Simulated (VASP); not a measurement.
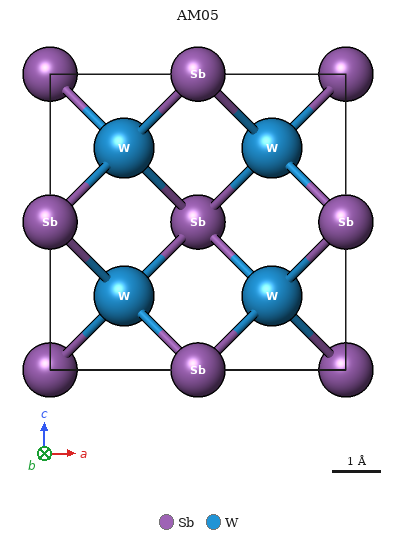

Crystalline SbW2 (a generated structure, set up in Fm-3m), relaxed (cell and atoms) with several functionals. The picture shows the result with AM05. Style: ball-and-stick. Shown: the conventional cell (4 times the calculation's cell), along the b axis. Lengths and directions refer to the drawn axes.

Computed with VASP 6.6.1: VASP PAW PBE potentials, recommended; VASP PAW LDA potentials, recommended (each functional with its own set). Set-up: plane-wave cutoff 600 eV; k-point mesh 7 × 7 × 7; occupations fermi-dirac; smearing width 0.05 eV; no spin polarisation.

```
 functional  volume (Å³/atom)  a (Å)
       AM05            19.810  6.195
rev-vdW-DF2            20.287  6.244
        LDA                 ?      ?
       PW91            20.628  6.279
       RPBE            20.828  6.299
 optB88-vdW            20.590  6.275
     revPBE            20.743  6.290
  vdW-DF-cx            20.051  6.220
     PBEsol            19.924  6.207
        PBE            20.525  6.268
       BLYP            21.552  6.371
```

**Fill in the missing row.**

With LDA the volume is the smallest of the series, below AM05 (19.810). The calculation gives 19.584 Å³/atom (a = 6.171 Å). In order of volume: LDA < AM05 < PBEsol < vdW-DF-cx < rev-vdW-DF2 < PBE < optB88-vdW < PW91 < revPBE < RPBE < BLYP; the spread is 10.0 %.

Time and hardware: 11 timed runs behind this (inputs of 3 atoms) took 33 s to 3.6 min of wall time each (median 56 s), on one MPI rank of Intel Xeon 6975P-C (Granite Rapids). Of these: PBE cell relaxation, 33 s; RPBE cell relaxation, 45 s; PBEsol cell relaxation, 53 s; AM05 cell relaxation, 58 s; optB88-vdW cell relaxation, 3 min; rev-vdW-DF2 cell relaxation, 3.6 min. Each time covers all that its run computed. The hosts were shared with other jobs.

Refining the calculation:

The output of some of the VASP runs behind these results holds a warning:

```
Your highest band is occupied at some k-points! Unless you are
performing a calculation for an insulator or semiconductor, without
unoccupied bands, you have included TOO FEW BANDS!! Please increase
the parameter NBANDS in file INCAR to ensure that the highest band
is unoccupied at all k-points. It is always recommended to include
a few unoccupied bands to accelerate the convergence of
molecular-dynamics runs (even for insulators or semiconductors),
since the presence of unoccupied bands improves wavefunction
prediction and helps to suppress 'band-crossings'.
```

With so few bands the highest one wasn't always empty. A run without an empty band can't tell whether further states should be occupied, and if they should, its results are off.

The runs in the next table were repeated with the change shown and all else as before. The warning no longer appears. No other runs are compared here.

| run | change | quantity | first run | second run |
| --- | --- | --- | --- | --- |
| SbW2, AM05, 7×7×7 mesh | NBANDS default → 28 | relaxed volume per atom (Å³) | 19.81 | 19.80 |
| SbW2, LDA, 7×7×7 mesh | NBANDS default → 28 | relaxed volume per atom (Å³) | 19.58 | 19.59 |
| SbW2, PBEsol, 7×7×7 mesh | NBANDS default → 28 | relaxed volume per atom (Å³) | 19.92 | 19.92 |
| SbW2, BLYP, 7×7×7 mesh | NBANDS default → 28 | relaxed volume per atom (Å³) | 21.55 | 21.55 |
| SbW2, vdW-DF-cx, 7×7×7 mesh | NBANDS default → 28 | relaxed volume per atom (Å³) | 20.05 | 20.05 |
| SbW2, rev-vdW-DF2, 7×7×7 mesh | NBANDS default → 28 | relaxed volume per atom (Å³) | 20.29 | 20.29 |
| SbW2, PBE, 7×7×7 mesh | NBANDS default → 28 | relaxed volume per atom (Å³) | 20.53 | 20.53 |
| SbW2, revPBE, 7×7×7 mesh | NBANDS default → 28 | relaxed volume per atom (Å³) | 20.74 | 20.74 |

The values in the table hardly move, which could only be known by checking.

All runs used VASP 6.6.1, the later ones in a build with local bug fixes. The second runs took 66 s to 18 min each on one core of an Intel Xeon, on a shared host.

Launch command of the runs: `mpirun -np 1 vasp_std > vasp.out`
